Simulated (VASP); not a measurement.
Geometry relaxation, with input and output: Sb3I2 (part 2 of 2)

Sb3I2 (Pm-3m, 5 atoms in the cell); Kohn-Sham DFT of a periodic cell, PBE, VASP PAW PBE potentials, recommended, no spin polarisation (VASP 6.6.1); cutoff 600 eV, 4×4×4 k-mesh, fermi-dirac of 0.05 eV. The structure was built on a prototype by a generator; it need not be a known phase. It belongs to a series of runs on one base structure; here: pressure_gpa = 0.

Geometry of the input (Å; fractional positions):
```
5.8735  0.0000  0.0000
0.0000  5.8735  0.0000
0.0000  0.0000  5.8735
Sb 0.5000  0.0000  0.0000
Sb 0.0000  0.5000  0.0000
Sb 0.0000  0.0000  0.5000
I  0.0000  0.0000  0.0000
I  0.5000  0.5000  0.5000
```

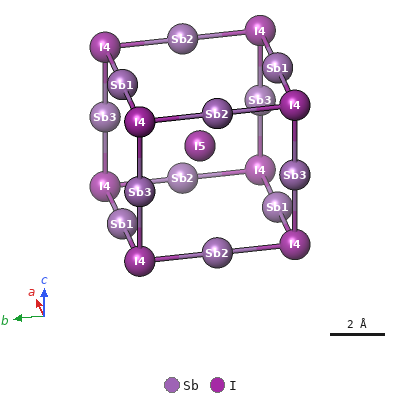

**Figure 1.** The geometry at step 1, counting from 0 (ball-and-stick view of the cell of the calculation, seen at an oblique angle; atoms are numbered from 1 in the order of the input).

### Parts of OUTCAR, continued
```
 Free energy of the ion-electron system (eV)
  ---------------------------------------------------
  Ewald energy   TEWEN  =      -979.79979635
  -Hartree energ DENC   =      -122.87413707
  -exchange      EXHF   =         0.00000000
  -V(xc)+E(xc)   XCENC  =      -165.55942339
  PAW double counting   =      1661.34149157    -1447.02855319
  entropy T*S    EENTRO =        -0.06875941
  eigenvalues    EBANDS =       -38.44986988
  Solvation  Ediel_sol  =         0.00000000
  ext. energy  EPLUGINS =         0.00000000
  ---------------------------------------------------
  free energy    TOTEN  =       -10.52654578 eV

  energy without entropy =      -10.45778637  energy(sigma->0) =      -10.49216608

------------------------ aborting loop because EDIFF is reached ----------------------------------------

  FORCE on cell =-STRESS in cart. coord.  units (eV):
  Direction    XX          YY          ZZ          XY          YZ          ZX
  --------------------------------------------------------------------------------------
  Ewald    -326.60022  -326.60022  -326.60022    -0.00000     0.00000     0.00000
  Hartree    40.95606    40.95606    40.95606    -0.00000    -0.00000    -0.00000
  E(xc)    -112.03546  -112.03546  -112.03546    -0.00000     0.00000    -0.00000
  Local    -246.16948  -246.16948  -246.16948     0.00000     0.00000     0.00000
  n-local   528.60687   517.74336   525.20004     3.53666     1.05729     0.86127
  augment  -126.41590  -126.41590  -126.41590     0.00000     0.00000     0.00000
  Kinetic   255.48684   239.39831   245.03230     3.09209     1.38885     0.84743
  Fock        0.00000     0.00000     0.00000     0.00000     0.00000     0.00000
  -------------------------------------------------------------------------------------
  Total        0.5486318      0.5486318      0.5486318     -0.0000000     -0.0000000      0.0000000
  in kB        4.3381326      4.3381326      4.3381326     -0.0000000     -0.0000000      0.0000000
  external PRESSURE =       4.3381326 kB  Pullay stress =       0.0000000 kB

 VOLUME and BASIS-vectors are now :
 -----------------------------------------------------------------------------
  energy-cutoff  :      600.00
  volume of cell :      202.62
      direct lattice vectors                 reciprocal lattice vectors
     5.873490000  0.000000000  0.000000000     0.170256526  0.000000000  0.000000000
     0.000000000  5.873490000  0.000000000     0.000000000  0.170256526  0.000000000
     0.000000000  0.000000000  5.873490000     0.000000000  0.000000000  0.170256526

 POSITION                                       TOTAL-FORCE (eV/Angst)
 -----------------------------------------------------------------------------------
      2.93675      0.00000      0.00000         0.000000      0.000000      0.000000
      0.00000      2.93675      0.00000         0.000000      0.000000      0.000000
      0.00000      0.00000      2.93675         0.000000      0.000000      0.000000
      0.00000      0.00000      0.00000         0.000000      0.000000      0.000000
      2.93675      2.93675      2.93675         0.000000      0.000000      0.000000
 -----------------------------------------------------------------------------------
    total drift:                               -0.000000     -0.000000      0.000000

  FREE ENERGIE OF THE ION-ELECTRON SYSTEM (eV)
  ---------------------------------------------------
  free  energy   TOTEN  =       -10.5265457835 eV

  energy  without entropy=      -10.4577863713  energy(sigma->0) =      -10.49216608

--------------------------------------- Ionic step        2  -------------------------------------------

 number of electron      28.9999995 magnetization

 Free energy of the ion-electron system (eV)
  ---------------------------------------------------
  Ewald energy   TEWEN  =      -974.64054593
  -Hartree energ DENC   =      -124.62785091
  -exchange      EXHF   =         0.00000000
  -V(xc)+E(xc)   XCENC  =      -165.69272682
  PAW double counting   =      1639.35622465    -1425.02524344
  entropy T*S    EENTRO =        -0.06926768
  eigenvalues    EBANDS =       -41.73924110
  Solvation  Ediel_sol  =         0.00000000
  ext. energy  EPLUGINS =         0.00000000
  ---------------------------------------------------
  free energy    TOTEN  =       -10.53124684 eV

  energy without entropy =      -10.46197915  energy(sigma->0) =      -10.49661300

 E-fermi :   3.6300     XC(G=0):  -8.2521     alpha+bet : -8.6610

 val. band max:        3.6037445956   @ k =   0.5000   0.2500   0.2500
 cond. band min:       3.6615024843   @ k =   0.5000   0.0000   0.0000
 fundamental gap:      0.0577578887
 Fermi energy:         3.6299578780

 k-point     1 :       0.0000    0.0000    0.0000
  band No.  band energies     occupation
      1     -11.2186      2.00000
      2      -8.0758      2.00000
      3      -4.6089      2.00000
      4      -4.6089      2.00000
      5      -4.2336      2.00000
      6      -2.3457      2.00000
      7      -2.3457      2.00000
      8      -2.3457      2.00000
      9       1.6894      2.00000
     10       1.6894      2.00000
     11       1.6894      2.00000
     12       3.7826      0.09015
     13       3.7826      0.09015
     14       3.7826      0.09015
     15       4.4574      0.00000
     16       4.4574      0.00000
     17       4.4574      0.00000
     18       7.4270      0.00000

 k-point     2 :       0.2500    0.0000    0.0000
  band No.  band energies     occupation
      1     -11.1832      2.00000
      2      -8.0743      2.00000
      3      -5.2167      2.00000
      4      -4.6000      2.00000
      5      -4.3811      2.00000
      6      -2.2993      2.00000
      7      -2.2993      2.00000
      8      -0.9045      2.00000
      9       1.6706      2.00000
     10       1.6706      2.00000
     11       1.8789      2.00000
     12       3.5416      1.70798
     13       3.5745      1.50398
     14       3.5745      1.50398
     15       3.9072      0.00778
     16       4.1511      0.00006
     17       4.1511      0.00006
     18       5.7760      0.00000

 k-point     3 :       0.5000    0.0000    0.0000
  band No.  band energies     occupation
      1     -11.1461      2.00000
      2      -8.0746      2.00000
      3      -5.6425      2.00000
      4      -4.5911      2.00000
      5      -4.4339      2.00000
      6      -2.2505      2.00000
      7      -2.2505      2.00000
      8       0.9776      2.00000
      9       1.6252      2.00000
     10       1.6252      2.00000
     11       2.0368      2.00000
     12       3.3376      1.99424
     13       3.4494      1.94737
     14       3.4663      1.92700
     15       3.6615      0.69462
     16       3.6615      0.69462
     17       3.6645      0.66782
     18       3.6645      0.66782

 k-point     4 :       0.2500    0.2500    0.0000
  band No.  band energies     occupation
      1     -11.1480      2.00000
      2      -8.0674      2.00000
      3      -5.2649      2.00000
      4      -5.1675      2.00000
      5      -4.4864      2.00000
      6      -2.2550      2.00000
      7      -0.8828      2.00000
      8      -0.8410      2.00000
      9       1.6328      2.00000
     10       1.7309      2.00000
     11       1.7427      2.00000
     12       2.9121      2.00000
     13       3.3122      1.99653
     14       3.5771      1.48416
     15       3.8133      0.04984
     16       3.9718      0.00214
     17       4.6362      0.00000
     18       5.7188      0.00000

 k-point     5 :       0.5000    0.2500    0.0000
  band No.  band energies     occupation
      1     -11.1113      2.00000
      2      -8.0614      2.00000
      3      -5.6545      2.00000
      4      -5.2225      2.00000
      5      -4.4949      2.00000
      6      -2.2087      2.00000
      7      -0.8146      2.00000
      8       1.0191      2.00000
      9       1.4962      2.00000
     10       1.7594      2.00000
     11       1.7775      2.00000
     12       2.3899      2.00000
     13       3.2805      1.99816
     14       3.3450      1.99333
     15       3.3657      1.98992
     16       3.8488      0.02484
     17       4.0711      0.00029
     18       4.6558      0.00000

 [... the levels of 4 k-points are left out ...]

 k-point    10 :       0.5000    0.5000    0.5000
  band No.  band energies     occupation
      1     -11.0032      2.00000
      2      -8.0359      2.00000
      3      -5.6252      2.00000
      4      -5.6252      2.00000
      5      -5.6252      2.00000
      6       0.6835      2.00000
      7       0.6835      2.00000
      8       0.6835      2.00000
      9       1.1992      2.00000
     10       1.1992      2.00000
     11       1.1992      2.00000
     12       3.2621      1.99873
     13       3.2621      1.99873
     14       3.5548      1.63617
     15       3.5548      1.63617
     16       3.5548      1.63617
     17       3.7167      0.30018
     18       5.0494      0.00000

------------------------ aborting loop because EDIFF is reached ----------------------------------------

  FORCE on cell =-STRESS in cart. coord.  units (eV):
  Direction    XX          YY          ZZ          XY          YZ          ZX
  --------------------------------------------------------------------------------------
  Ewald    -324.88047  -324.88047  -324.88047    -0.00000    -0.00000    -0.00000
  Hartree    41.54360    41.54360    41.54360    -0.00000    -0.00000    -0.00000
  E(xc)    -111.88568  -111.88568  -111.88568    -0.00000     0.00000    -0.00000
  Local    -248.19675  -248.19675  -248.19675     0.00000     0.00000     0.00000
  n-local   528.24444   517.15227   524.68395     3.48132     1.06255     0.85455
  augment  -126.43672  -126.43672  -126.43672     0.00000    -0.00000    -0.00000
  Kinetic   255.18226   239.01035   244.48474     3.04348     1.37607     0.83939
  Fock        0.00000     0.00000     0.00000     0.00000     0.00000     0.00000
  -------------------------------------------------------------------------------------
  Total        0.0492836      0.0492836      0.0492836      0.0000000      0.0000000     -0.0000000
  in kB        0.3835710      0.3835710      0.3835710      0.0000000      0.0000000     -0.0000000
  external PRESSURE =       0.3835710 kB  Pullay stress =       0.0000000 kB

 VOLUME and BASIS-vectors are now :
 -----------------------------------------------------------------------------
  energy-cutoff  :      600.00
  volume of cell :      205.86
      direct lattice vectors                 reciprocal lattice vectors
     5.904581263 -0.000000000  0.000000000     0.169360020  0.000000000 -0.000000000
    -0.000000000  5.904581263  0.000000000     0.000000000  0.169360020  0.000000000
     0.000000000 -0.000000000  5.904581263    -0.000000000 -0.000000000  0.169360020

 POSITION                                       TOTAL-FORCE (eV/Angst)
 -----------------------------------------------------------------------------------
      2.95229     -0.00000      0.00000        -0.000000     -0.000000      0.000000
     -0.00000      2.95229      0.00000         0.000000     -0.000000      0.000000
      0.00000     -0.00000      2.95229        -0.000000      0.000000      0.000000
      0.00000      0.00000      0.00000        -0.000000     -0.000000      0.000000
      2.95229      2.95229      2.95229         0.000000      0.000000      0.000000
 -----------------------------------------------------------------------------------
    total drift:                               -0.000000     -0.000000      0.000000

  FREE ENERGIE OF THE ION-ELECTRON SYSTEM (eV)
  ---------------------------------------------------
  free  energy   TOTEN  =       -10.5312468378 eV

  energy  without entropy=      -10.4619791537  energy(sigma->0) =      -10.49661300

 reached required accuracy - stopping structural energy minimisation
```

### CONTCAR
```
Sb3I2
   1.00000000000000
     5.9045812631926697   -0.0000000000000000    0.0000000000000000
    -0.0000000000000000    5.9045812631926697    0.0000000000000000
     0.0000000000000000   -0.0000000000000000    5.9045812631926697
  Sb              I
     3     2
Direct
     0.5000000000000000    0.0000000000000000    0.0000000000000000
     0.0000000000000000    0.5000000000000000    0.0000000000000000
     0.0000000000000000    0.0000000000000000    0.5000000000000000
     0.0000000000000000    0.0000000000000000    0.0000000000000000
     0.5000000000000000    0.5000000000000000    0.5000000000000000

  0.00000000E+00  0.00000000E+00  0.00000000E+00
  0.00000000E+00  0.00000000E+00  0.00000000E+00
  0.00000000E+00  0.00000000E+00  0.00000000E+00
  0.00000000E+00  0.00000000E+00  0.00000000E+00
  0.00000000E+00  0.00000000E+00  0.00000000E+00
```

### Trajectory as extended XYZ (Å, eV, eV/Å), 2 frames, from step=0 to step=1
```
5
Lattice="5.8735 0.0000 0.0000 0.0000 5.8735 0.0000 0.0000 0.0000 5.8735" Properties=species:S:1:pos:R:3:forces:R:3 step=0 energy=-10.52655
Sb    2.9367    0.0000    0.0000    0.0000   0.0000   0.0000
Sb    0.0000    2.9367    0.0000    0.0000   0.0000   0.0000
Sb    0.0000    0.0000    2.9367    0.0000   0.0000   0.0000
I     0.0000    0.0000    0.0000    0.0000   0.0000   0.0000
I     2.9367    2.9367    2.9367    0.0000   0.0000   0.0000
5
Lattice="5.9046 -0.0000 0.0000 -0.0000 5.9046 0.0000 0.0000 -0.0000 5.9046" Properties=species:S:1:pos:R:3:forces:R:3 step=1 energy=-10.53125
Sb    2.9523    0.0000    0.0000    0.0000   0.0000   0.0000
Sb    0.0000    2.9523    0.0000    0.0000   0.0000   0.0000
Sb    0.0000    0.0000    2.9523    0.0000   0.0000   0.0000
I     0.0000    0.0000    0.0000    0.0000   0.0000   0.0000
I     2.9523    2.9523    2.9523    0.0000   0.0000   0.0000
```

### Results in brief

- outcome: converged
- space group (tolerance 0.01 Å): Pm-3m (221)
- electrons treated: 29
- free energy: −10.5312 eV
- Fermi energy: 3.630 eV
- gap on the k-point mesh: none (metallic)
- pressure: 0.04 GPa
- final volume: 205.86 Å³
- largest force (length of the vector) at the end: under 0.001 eV/Å
- final cell: a = 5.905 Å, b = 5.905 Å, c = 5.905 Å, α = 90.00°, β = 90.00°, γ = 90.00°
- wall time: 56 s
- peak memory: 0.34 GiB

### Remarks

The cell holds an odd number of electrons but the run has no spin polarisation.

Hardware: one MPI rank of Intel Xeon Platinum 8488C (Sapphire Rapids). The host was shared with other jobs.

Checking the settings:

The output of the VASP run above holds a warning:

```
Your highest band is occupied at some k-points! Unless you are
performing a calculation for an insulator or semiconductor, without
unoccupied bands, you have included TOO FEW BANDS!! Please increase
the parameter NBANDS in file INCAR to ensure that the highest band
is unoccupied at all k-points. It is always recommended to include
a few unoccupied bands to accelerate the convergence of
molecular-dynamics runs (even for insulators or semiconductors),
since the presence of unoccupied bands improves wavefunction
prediction and helps to suppress 'band-crossings'.
```

With 18 bands the highest one wasn't always empty. A run without an empty band can't tell whether further states should be occupied, and if they should, its results are off.

So the calculation was run again with this line in the INCAR, and nothing else changed:

```
NBANDS = 26
```

The warning no longer appears.

|  | first run | second run |
| --- | --- | --- |
| energy per atom, σ → 0 (eV) | -2.0993 | -2.0993 |
| relaxed volume per atom (Å³) | 41.17 | 41.18 |
| relaxed length of the first cell vector (Å) | 5.905 | 5.905 |

Here the values hardly move, which could only be known by checking.

Both runs used VASP 6.6.1, the later one in a build with local bug fixes. The second took 73 s on one core of an Intel Xeon 6975P-C, on a shared host.

Launch command:

```sh
cat potpaw_PBE.64/Sb/POTCAR potpaw_PBE.64/I/POTCAR > POTCAR
mpirun -np 1 vasp_std > vasp.out
```
